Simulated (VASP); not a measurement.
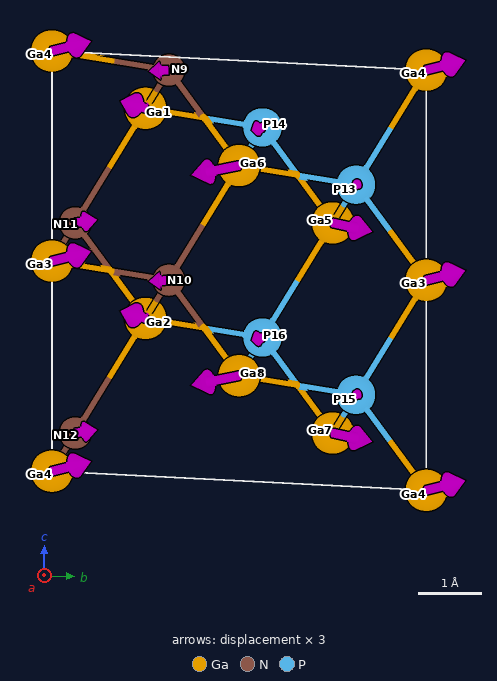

This is a relaxation of a crystal of Ga2PN (a generated structure, set up in Cm). The starting structure is drawn; purple arrows show the displacements (the part carried along by the change of the cell is left out), magnified 3 times.

The picture is a ball-and-stick view of the cell of the calculation, seen along the a axis.

The run lets cell and atoms move.

Computed with Kohn-Sham DFT of a periodic cell, LDA, VASP PAW LDA potentials, recommended in VASP.

Input
```
SYSTEM = Ga2PN
PREC     = Accurate       ! precision mode
ENCUT    = 300            ! plane-wave cutoff, eV
EDIFF    = 1E-7           ! SCF threshold, eV
ISMEAR   = 0              ! smearing method
SIGMA    = 0.02           ! smearing width, eV
LREAL    = .False.        ! projectors in reciprocal space
LASPH    = .True.         ! aspherical terms in the spheres
NELM     = 80             ! most SCF steps
ALGO     = Normal         ! electronic algorithm
ISIF     = 3              ! what is computed and relaxed
LWAVE    = .False.        ! write WAVECAR
LCHARG   = .False.        ! write CHGCAR
GGA      = CA             ! functional
IBRION   = 2              ! ionic algorithm
NSW      = 40             ! ionic steps
EDIFFG   = -0.01          ! ionic threshold
KPAR     = 4
```

Command:
```bash
cat potpaw_LDA.64/Ga_d/POTCAR potpaw_LDA.64/N/POTCAR potpaw_LDA.64/P/POTCAR > POTCAR
mpirun -np 8 vasp_std > vasp.out
```

Which element moves most?

Gallium: up to 0.32 Å, against 0.14 Å for nitrogen.

What did the optimiser do to the structure, and how much energy did it gain?

The largest moves relative to the cell, 0.32 Å, are those of Ga6 and Ga8. Ga8 goes along [−3 −3 −1]. Largest moves by element: Ga 0.32 Å, N 0.14 Å, P 0.08 Å. Cell: a 6.098 → 5.922 Å (−2.9 %), b 6.098 → 5.950 Å (−2.4 %), c 7.042 → 6.891 Å (−2.1 %), β 106.8° → 106.9°, γ 99.6° → 100.3°. Volume −7.6 %. Near-neighbour distances that change, for instance: Ga1–N9 2.156 → 1.925 Å, Ga3–N10 2.156 → 1.955 Å, Ga6–N10 2.156 → 1.994 Å, Ga1–N11 2.156 → 1.997 Å. Bond angles that change, for instance: N9–Ga4–N12 109.5° → 122.4°, P15–Ga8–P16 109.5° → 97.1°, Ga6–N10–Ga8 109.5° → 119.5°. The space group stays Cm (No. 8). The energy falls by 325 meV per atom in 28 geometry steps. Largest force component: 4.4 eV/Å at the start, 0.0038 eV/Å at the end. The pressure goes from −5.27 to 0.00 GPa.

Cost: the LDA cell relaxation behind this (16 atoms in its input) took 3.8 min of wall time on 8 MPI ranks of Intel Xeon Platinum 8488C (Sapphire Rapids). The host was shared with other jobs.

A second look at the settings:

A setting needs another look in the VASP run above. ENCUT = 300 eV lies below the default cutoff (ENMAX) of the N potential. An incomplete basis shows most in the stress, where it acts as a false pressure (Pulay stress), and so also in a relaxed cell. The usual choice for stresses is about 1.3 times the largest ENMAX.

The run was repeated with this line in the INCAR, and nothing else changed:

```
ENCUT = 520
```

|  | first run | second run |
| --- | --- | --- |
| relaxed volume per atom (Å³) | 14.26 | 14.89 |
| relaxed length of the first cell vector (Å) | 5.922 | 6.002 |
| relaxed length of the second cell vector (Å) | 5.950 | 6.039 |
| relaxed length of the third cell vector (Å) | 6.891 | 6.995 |
| gap on the k mesh (eV) | 0.51 | 0.40 |

With the change the relaxed volume per atom grows by 0.63 Å³ (4.4 %) and the gap falls by 0.11 eV. As far as this setting goes, the second run's values are the better ones. The other settings and the input cell are as before, and weren't tested. The table's cell vectors are those of the input file, which needn't be the axes named or drawn above.

Both runs used VASP 6.6.1, the later one in a build with local bug fixes that don't change this comparison. The second took 43 min on one core of an Intel Xeon 6975P-C, on a shared host.
